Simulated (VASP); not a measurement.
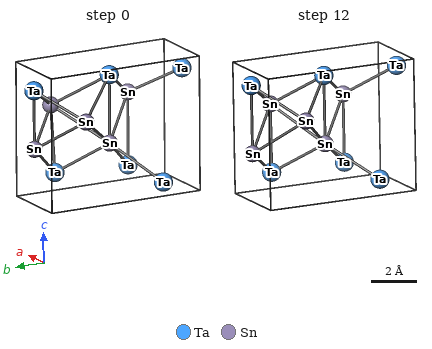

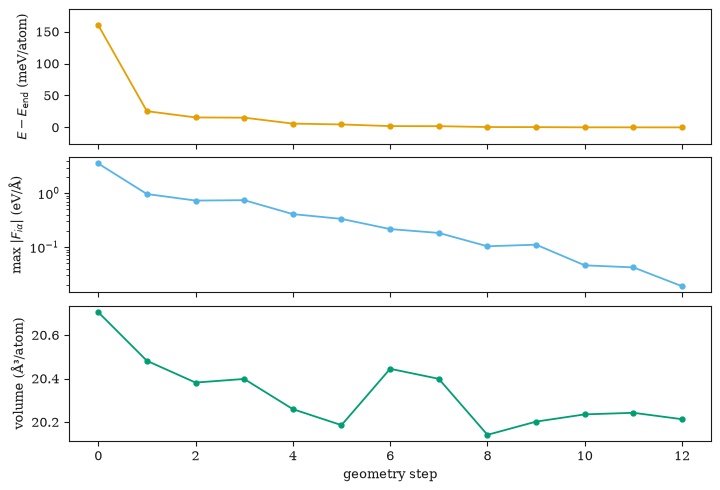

First and last geometry of a relaxation of solid TaSn (a generated structure, set up in P1), with the history of the run. A ball-and-stick model of the cell of the calculation, seen from a free direction.

The run lets cell and atoms move.

Method: VASP, Kohn-Sham DFT of a periodic cell, PBE, VASP PAW PBE potentials, recommended.

Input
```
SYSTEM = TaSn
  PREC = Normal
  ENCUT = 520
  EDIFF = 1E-5
  ISMEAR = 0
  SIGMA = 0.15
  LREAL = Auto
  LASPH = .True.
  NELM = 80
  ALGO = Fast
  ISIF = 3
  LWAVE = .False.
  LCHARG = .False.
  GGA = PE
  IBRION = 2
  NSW = 110
  EDIFFG = -0.03
  ISYM = 0
  KPAR = 4
```

Command:
```bash
cat potpaw_PBE.64/Ta_pv/POTCAR potpaw_PBE.64/Sn_d/POTCAR > POTCAR
mpirun -np 4 vasp_std > vasp.out
```

> Read the history and describe the run.

It converged. After 12 geometry steps the energy has fallen by 160 meV per atom. The largest force component goes from 3.6 to 0.019 eV/Å. Pressure: −0.56 GPa at the start and 0.15 GPa at the end. The atom that moves furthest relative to the cell is a Sn atom (0.29 Å along [−3 1 −3]). By element the largest moves are Sn 0.29 Å, Ta 0.23 Å. The volume changes by −2.4 %, with a 3.596 → 3.642 Å (+1.3 %), b 7.418 → 7.285 Å (−1.8 %), c 6.213 → 6.095 Å (−1.9 %), α 92.0° → 90.1°, β 89.3° → 90.0°, γ 89.7° → 90.0°. Some distances before and after: Sn–Ta 3.462 → 2.926 Å, Sn–Ta 2.762 → 3.168 Å, Sn–Ta 3.349 → 2.973 Å, Sn–Sn 2.827 → 3.076 Å. Within 0.06 Å the space group is P1 at the start and P4/nmm at the end; at a tighter tolerance it can be lower.

Timing: the PBE cell relaxation behind this (8 atoms in its input) took 3.5 min on 4 MPI ranks of Intel Xeon 6975P-C (Granite Rapids). The host was shared with other jobs, which can slow a run.

Follow-up:

The output of the VASP run above holds a warning:

```
You have a (more or less) 'small supercell' and for smaller cells
it is recommended to use the reciprocal-space projection scheme!
The real-space optimization is not efficient for small cells and it
is also less accurate ...
Therefore, set LREAL=.FALSE. in the INCAR file.
```

LREAL = Auto evaluates the projectors on a real-space grid. That approximation is meant to save time in large cells, and LREAL = .FALSE. avoids its error.

So the calculation was run again with this line in the INCAR, and nothing else changed:

```
LREAL = .FALSE.
```

The warning no longer appears.

|  | first run | second run |
| --- | --- | --- |
| relaxed length of the first cell vector (Å) | 3.642 | 3.644 |
| relaxed length of the second cell vector (Å) | 7.285 | 7.288 |
| relaxed length of the third cell vector (Å) | 6.095 | 6.101 |

Here the values hardly move, which could only be known by checking.

Both runs used VASP 6.6.1, the later one in a build with local bug fixes. The second took 25 min on one core of an Intel Xeon Platinum 8259CL, on a shared host.
